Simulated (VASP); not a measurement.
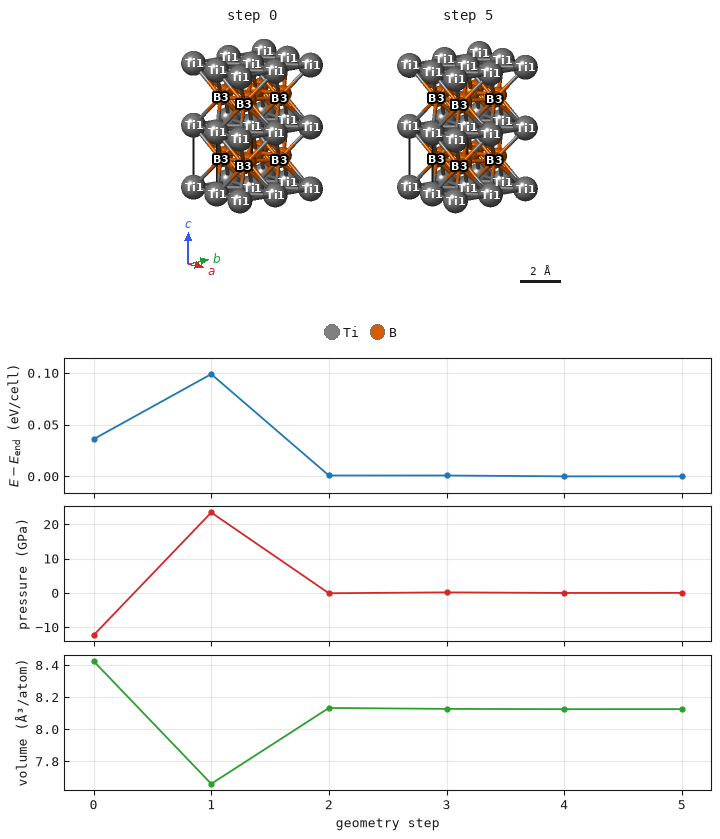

First and last geometry of a relaxation of a crystal of TiB2 (a generated structure, set up in P6/mmm), with the history of the run. Style: ball-and-stick. Shown: the cell of the calculation, repeated 2 × 2 × 2 with one cell outlined, slightly off an axis.

The run lets cell and atoms move.

All numbers below come from Kohn-Sham DFT of a periodic cell, PBE, VASP PAW PBE potentials, recommended in VASP 6.6.1.

Input file:
```
  PREC = Accurate
  ENCUT = 230
  EDIFF = 1E-7
  ISMEAR = 1
  SIGMA = 0.1
  LREAL = False
  LASPH = True
  NELM = 120
  ALGO = Fast
  ISIF = 3
  LWAVE = False
  LCHARG = False
  GGA = PE
  IBRION = 2
  NSW = 40
  EDIFFG = -0.005
```

Run as
```bash
cat potpaw_PBE.64/Ti_sv/POTCAR potpaw_PBE.64/B/POTCAR > POTCAR
mpirun -np 1 vasp_std > vasp.out
```

Did the run converge, and what did it change?

It converged. The atoms keep their places relative to the cell (all moves are under 0.005 Å). The drawn cell changes as follows: a = b 3.020 → 2.992 Å (−0.9 %), c 3.200 → 3.145 Å (−1.7 %); the volume changes by −3.6 %. Among the contacts that change: Ti–Ti 3.200 → 3.145 Å, B–Ti 2.366 → 2.336 Å, Ti–Ti 3.020 → 2.992 Å, B–B 1.744 → 1.727 Å. The space group stays P6/mmm (No. 191). The energy falls by 36.0 meV per cell of the calculation in 5 geometry steps. All forces vanish by symmetry, so only the cell relaxes. The pressure goes from −12.30 to 0.04 GPa. At step 1 the optimiser overshot: the energy rose above the start, and the next steps came back.

Time and hardware: the PBE cell relaxation behind this (3 atoms in its input) took 94 s of wall time on one MPI rank of Intel Xeon 6975P-C (Granite Rapids). The host was shared with other jobs.

A second look at the settings:

A setting needs another look in the VASP run above. ENCUT = 230 eV lies below the default cutoff (ENMAX) of the B potential. An incomplete basis shows most in the stress, where it acts as a false pressure (Pulay stress), and so also in a relaxed cell. The usual choice for stresses is about 1.3 times the largest ENMAX.

So the calculation was run again with this line in the INCAR, all else as before:

```
ENCUT = 420
```

|  | first run | second run |
| --- | --- | --- |
| relaxed volume per atom (Å³) | 8.13 | 8.55 |
| relaxed length of the first cell vector (Å) | 2.992 | 3.032 |
| relaxed length of the third cell vector (Å) | 3.145 | 3.223 |

With the change the relaxed volume per atom grows by 0.42 Å³ (5.2 %). As far as this setting goes, the second run's values are the better ones. The other settings and the input cell are as before, and weren't tested. The table's cell vectors are those of the input file, which needn't be the axes named or drawn above.

Both runs used VASP 6.6.1, the later one in a build with local bug fixes that don't change this comparison. The second took 168 s on one core of an Intel Xeon 6975P-C, on a shared host.
